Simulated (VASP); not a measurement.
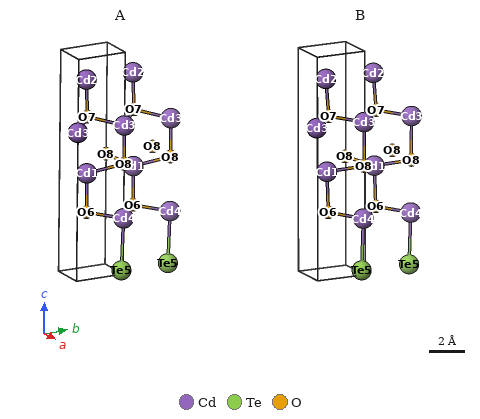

Two geometries of a crystal of Cd4TeO3 (a generated structure, set up in P1), drawn at one scale. One is the start of a relaxation, the other its converged end. The picture is a ball-and-stick view of the reduced cell, repeated 1 × 2 × 1 with one cell outlined, seen slightly off an axis. Lengths and directions refer to the drawn axes.

Theory: VASP, Kohn-Sham DFT of a periodic cell, PBE, VASP PAW PBE potentials, recommended. Settings: plane-wave cutoff 520 eV; k-point mesh 7 × 7 × 2; occupations gaussian; smearing width 0.15 eV; no spin polarisation.

> Which geometry has the lower energy?

Structure A is the relaxed one. The run lets cell and atoms move. Over 23 geometry steps the energy falls by 0.502 eV per cell of the calculation. The largest force component goes from 1.1 to 0.02 eV/Å. The pressure goes from −0.37 to 0.00 GPa. The atom that moves furthest relative to the cell is Cd3 (0.17 Å along [3 1 −2]). By element the largest moves are Cd 0.17 Å, O 0.14 Å, Te 0.10 Å. Cell: a 3.782 → 3.844 Å (+1.6 %), b 3.802 → 3.836 Å (+0.9 %), c 13.057 → 12.936 Å (−0.9 %), α 90.7° → 89.1°, β 90.3° → 90.7°, γ 116.9° → 119.9°. Volume −1.2 %. Some distances before and after: Cd3–O8 2.562 → 2.244 Å, Cd2–Te5 3.018 → 2.808 Å, Cd4–O6 2.473 → 2.265 Å, Cd3–O7 2.432 → 2.295 Å. Bond angles that change, for instance: O7–Cd3–O7 121.5° → 113.1°, Cd3–O7–Cd3 121.5° → 113.1°, O6–Cd1–O8 93.9° → 102.2°. The space group stays P1 (No. 1).

The PBE cell relaxation behind this (8 atoms in its input) took 5.9 min of wall time on 4 MPI ranks of Intel Xeon Platinum 8559C (Emerald Rapids). The command was `mpirun -np 4 vasp_std > vasp.out`. The host was shared with other jobs, which can slow a run.

Checking the settings:

There is a warning in the output of the VASP run above:

```
You have a (more or less) 'small supercell' and for smaller cells
it is recommended to use the reciprocal-space projection scheme!
The real-space optimization is not efficient for small cells and it
is also less accurate ...
Therefore, set LREAL=.FALSE. in the INCAR file.
```

LREAL = Auto evaluates the projectors on a real-space grid. That approximation is meant to save time in large cells, and LREAL = .FALSE. avoids its error.

The run was repeated with this line in the INCAR, and nothing else changed:

```
LREAL = .FALSE.
```

The warning no longer appears.

|  | first run | second run |
| --- | --- | --- |
| relaxed length of the first cell vector (Å) | 3.844 | 3.847 |
| relaxed length of the second cell vector (Å) | 3.836 | 3.840 |
| relaxed length of the third cell vector (Å) | 12.936 | 12.918 |

Here the values hardly move, which could only be known by checking. The table's cell vectors are those of the input file, which needn't be the axes named or drawn above.

Both runs used VASP 6.6.1, the later one in a build with local bug fixes. The second took 21 min on one core of an Intel Xeon 6975P-C, on a shared host.
